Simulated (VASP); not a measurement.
System: zincblende GaAs, space group F-43m, 2 atoms in the primitive cell; cubic a = 5.654 Å. Starting point: PBEsol, VASP PAW PBE potentials, release 64 (Ga_d_GW, As_GW), no spin polarisation, no spin-orbit coupling, 5×5×5 k mesh, 450 eV cutoff, Gaussian smearing of 0.01 eV (VASP). Many-body step: G0W0 with cutoff of the response function 150 eV, empty bands 100, GW iterations 1 and frequency points 50.

In PBEsol the smallest gap over these k points is 0.44 eV, with direct gaps of 0.44 eV at Γ, 2.02 eV at (0.20, 0.00, 0.00) and 2.07 eV at (0.40, 0.00, 0.00).

Question: What does G0W0 give?

Answer: Over the k points that were corrected, the smallest gap goes from 0.44 eV in PBEsol (direct at Γ) to 1.37 eV in G0W0 (direct at Γ), a change of +0.93 eV (+210 %). Counted from the valence top, the lowest empty level moves by +0.93 eV at Γ, +0.73 eV at (0.20, 0.00, 0.00) and +0.68 eV at (0.40, 0.00, 0.00); over the 10 points that were corrected the shifts run from +0.43 to +0.93 eV: a spread of 0.50 eV on a mean of 0.62 eV, so one scissor shift doesn't describe this level. The top filled level also moves against the valence top, by −0.11 eV at (0.40, 0.40, 0.00). Down to 6.7 eV under the top, the filled levels keep their depth under the top to within 0.13 eV.

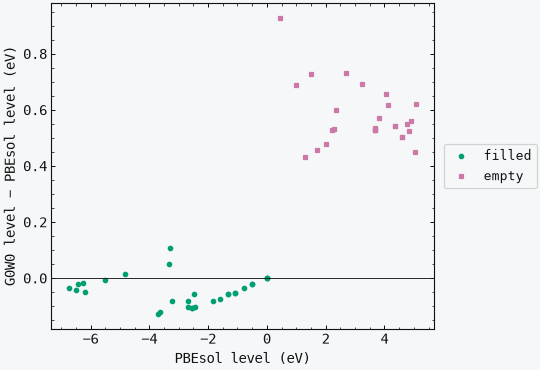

Change of each level from PBEsol to G0W0 against its PBEsol energy, both sets counted from their own valence top. Levels over 8 eV under the top or 5 eV above the conduction bottom aren't drawn.

| k point | PBEsol direct gap (eV) | G0W0 direct gap (eV) |
| --- | --- | --- |
| Γ | 0.44 | 1.37 |
| (0.20, 0.00, 0.00) | 2.02 | 2.77 |
| (0.40, 0.00, 0.00) | 2.07 | 2.81 |

Bands, screening cutoff and mesh are small and nothing is extrapolated, so the quasiparticle values aren't converged. The PAW data sets were made with another functional. Spin-orbit coupling is left out, which matters for As.

The VASP run behind this (2 atoms in its input) needed 62 s on 8 MPI ranks of Intel Xeon Platinum 8259CL (Skylake/Cascade Lake). Launch command: `mpirun -np 8 vasp_std > vasp.out`. The host was shared with other jobs.

Refining the calculation:

The output of the VASP run above holds a warning:

```
Automatic setting of frequency mesh for GW failed. Frequency mesh
properly not suitable for determining QP energies. Consider
increasing number of kpoints.
```

The frequency grid, with NOMEGA = 50 and OMEGAMAX left to VASP, is too coarse for a Kohn–Sham gap of 0.44 eV. The warning speaks of k-points, but it appears when OMEGAMAX/NOMEGA is more than about half the Kohn–Sham gap, and a denser frequency grid ends it on the same k mesh.

The run was repeated with these lines in the INCAR, and nothing else changed:

```
NOMEGA = 160
OMEGAMAX = 30
```

The warning no longer appears. A third run, with NOMEGA = 256, tests whether that is enough.

|  | first run | second run | third run |
| --- | --- | --- | --- |
| quasiparticle gap (eV) | 1.37 | 1.36 | 1.34 |

Here the coarse grid did little harm: the three gaps lie within 0.03 eV. That could only be known by checking. The k mesh, the bands and the response cutoff are unchanged, so this says nothing about their convergence.

All runs used VASP 6.6.1, the later ones in a build with local bug fixes that don't change this comparison. The second took 285 s on one core of an Intel Xeon 6975P-C, on a shared host.
